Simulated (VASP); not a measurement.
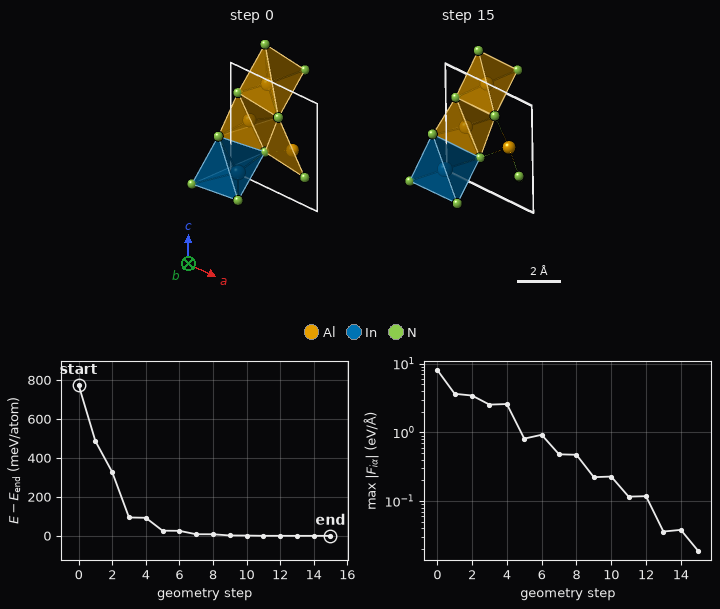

First and last geometry of a relaxation of a crystal of Al$_{3}$InN$_{4}$ (a generated structure, set up in P1), with the history of the run. The picture is a polyhedral view of the cell of the calculation, reduced to other axes, seen along the b axis. Lengths and directions refer to the drawn axes.

The run lets cell and atoms move.

The calculation used Kohn-Sham DFT of a periodic cell, PBE, VASP PAW PBE potentials, recommended in VASP 6.6.1.

Input
```
PREC = Normal
ENCUT = 520
EDIFF = 1E-5
ISMEAR = 0
SIGMA = 0.05
LREAL = Auto
LASPH = T
NELM = 80
ALGO = Fast
ISIF = 3
LWAVE = F
LCHARG = F
GGA = PE
IBRION = 2
NSW = 110
EDIFFG = -0.03
ISYM = 0
KPAR = 2
```

Command:
```bash
cat potpaw_PBE.64/Al/POTCAR potpaw_PBE.64/In_d/POTCAR potpaw_PBE.64/N/POTCAR > POTCAR
mpirun -np 2 vasp_std > vasp.out
```

Question: What do the curves and the structures tell?

Answer: It converged. The atom that moves furthest relative to the cell is the In atom (0.46 Å roughly along −a). By element the largest moves are In 0.46 Å, Al 0.35 Å, N 0.29 Å. Cell: a 4.547 → 4.568 Å (+0.5 %), b 4.682 → 4.567 Å (−2.5 %), c 5.576 → 5.556 Å (−0.4 %), α 113.5° → 114.3°, β 112.9° → 114.2°, γ 90.7° → 90.0°. Volume −3.9 %. Some distances before and after: Al–N 2.296 → 1.903 Å, In–N 2.538 → 2.153 Å, Al–N 2.308 → 1.927 Å, In–N 1.781 → 2.152 Å. Bond angles that change, for instance: N–In–N 138.9° → 108.9°, Al–N–In 88.7° → 105.3°, N–Al–N 123.2° → 107.0°. The space group (tolerance 0.01 Å) goes from P1 (No. 1) to I-42m (No. 121). After 15 geometry steps the energy has fallen by 774 meV per atom. The largest force component goes from 8.1 to 0.019 eV/Å. Pressure: 12.46 GPa at the start and 0.09 GPa at the end.

```csv
step,"E − E(0), meV/atom","largest force component, eV/Å","pressure, GPa","volume, Å³/atom"
0,0.00,8.1017,12.46,12.276
1,-288.36,3.6464,-13.59,14.008
2,-446.99,3.4371,-10.91,13.099
3,-679.90,2.5357,-1.95,11.949
4,-681.54,2.5858,-0.53,11.852
5,-747.84,0.8100,2.82,11.600
6,-748.51,0.9220,3.32,11.571
7,-766.04,0.4788,-1.46,11.897
8,-766.09,0.4717,-1.75,11.917
9,-772.34,0.2226,-0.12,11.804
10,-772.82,0.2270,0.52,11.764
11,-774.12,0.1158,-0.05,11.803
12,-774.12,0.1175,-0.03,11.804
13,-774.28,0.0359,-0.14,11.805
14,-774.28,0.0380,-0.10,11.805
15,-774.30,0.0187,0.09,11.792
```

The PBE cell relaxation behind this (8 atoms in its input) took 18 min on 2 MPI ranks of Intel Xeon Platinum 8375C (Ice Lake). The host was shared with other jobs, which can slow a run.

Follow-up:

The output of the VASP run above holds a warning:

```
You have a (more or less) 'small supercell' and for smaller cells
it is recommended to use the reciprocal-space projection scheme!
The real-space optimization is not efficient for small cells and it
is also less accurate ...
Therefore, set LREAL=.FALSE. in the INCAR file.
```

LREAL = Auto evaluates the projectors on a real-space grid. That approximation is meant to save time in large cells, and LREAL = .FALSE. avoids its error.

So the calculation was run again with this line in the INCAR, all else as before:

```
LREAL = .FALSE.
```

The warning no longer appears.

|  | first run | second run |
| --- | --- | --- |
| relaxed volume per atom (Å³) | 11.79 | 11.80 |
| relaxed length of the first cell vector (Å) | 5.556 | 5.557 |

Here the values hardly move, which could only be known by checking. The table's cell vectors are those of the input file, which needn't be the axes named or drawn above.

Both runs used VASP 6.6.1, the later one in a build with local bug fixes. The second took 32 min on one core of an Intel Xeon Platinum 8375C, on a shared host.
